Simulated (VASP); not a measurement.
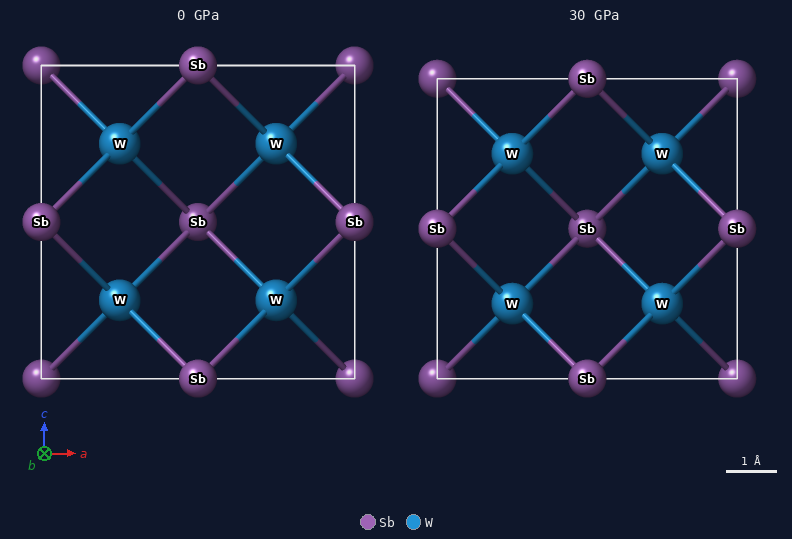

A crystal of SbW2 (a generated structure, set up in Fm-3m), relaxed (cell and atoms) at several target pressures. The picture shows the first and the last member. The picture is a ball-and-stick view of the conventional cell (4 times the calculation's cell), seen along the b axis. Lengths and directions refer to the drawn axes.

Computed with VASP 6.6.1: PBE, VASP PAW PBE potentials, recommended. (plane-wave cutoff 600 eV; k-point mesh 7 × 7 × 7; occupations fermi-dirac; smearing width 0.05 eV; no spin polarisation)

```tsv
pressure (GPa)	volume (Å³/atom)	a (Å)
0	20.528	6.269
2	20.298	6.245
5	19.986	6.213
10	19.500	6.162
20	?	?
30	18.013	6.001
```

### One row is withheld. What does the calculation give there?

Murnaghan's form V = V₀(1 + B′P/B₀)^(−1/B′), with V₀ = 20.528 Å³ from the row at zero pressure, fits the other rows with B₀ = 176 GPa and B′ = 3.89 (largest miss 0.004 Å³). At 20 GPa it gives 20.528 × (1 + 3.89 × 20/176)^(−1/3.89) = 18.684 Å³ per atom. The calculation gives 18.681 Å³/atom (a = 6.075 Å). The estimate is 0.003 Å³/atom too high. From the first member to the last: W–W 3.134 → 3.001 Å, Sb–W 2.714 → 2.599 Å.

The whole series:

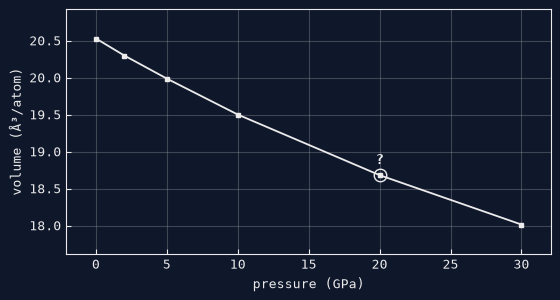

Timing: 6 timed runs behind this (PBE cell relaxation; inputs of 3 atoms) needed 38 to 78 s of wall time each (median 53 s), on one MPI rank of Intel Xeon 6975P-C (Granite Rapids). Launch command: `mpirun -np 1 vasp_std > vasp.out`. The hosts were shared, so the times are rough.

A closer look at the VASP input:

The output of the VASP runs behind these results holds a warning:

```
Your highest band is occupied at some k-points! Unless you are
performing a calculation for an insulator or semiconductor, without
unoccupied bands, you have included TOO FEW BANDS!! Please increase
the parameter NBANDS in file INCAR to ensure that the highest band
is unoccupied at all k-points. It is always recommended to include
a few unoccupied bands to accelerate the convergence of
molecular-dynamics runs (even for insulators or semiconductors),
since the presence of unoccupied bands improves wavefunction
prediction and helps to suppress 'band-crossings'.
```

With so few bands the highest one wasn't always empty. A run without an empty band can't tell whether further states should be occupied, and if they should, its results are off.

The runs in the next table were repeated with the change shown and all else as before. The warning no longer appears.

| run | change | quantity | first run | second run |
| --- | --- | --- | --- | --- |
| SbW2, PBE, 7×7×7 mesh, PSTRESS 100 | NBANDS default → 28 | relaxed volume per atom (Å³) | 19.50 | 19.50 |
| SbW2, PBE, 7×7×7 mesh, PSTRESS 200 | NBANDS default → 28 | relaxed volume per atom (Å³) | 18.68 | 18.68 |
| SbW2, PBE, 7×7×7 mesh, PSTRESS 300 | NBANDS default → 28 | relaxed volume per atom (Å³) | 18.01 | 18.01 |
| SbW2, PBE, 7×7×7 mesh, PSTRESS 50 | NBANDS default → 28 | relaxed volume per atom (Å³) | 19.99 | 19.99 |
| SbW2, PBE, 7×7×7 mesh, PSTRESS 20 | NBANDS default → 28 | relaxed volume per atom (Å³) | 20.30 | 20.30 |
| SbW2, PBE, 7×7×7 mesh, PSTRESS 0 | NBANDS default → 28 | relaxed volume per atom (Å³) | 20.53 | 20.53 |

The values in the table hardly move, which could only be known by checking.

All runs used VASP 6.6.1, the later ones in a build with local bug fixes. The second runs took 49 s to 107 s each on one core of an Intel Xeon, on a shared host.
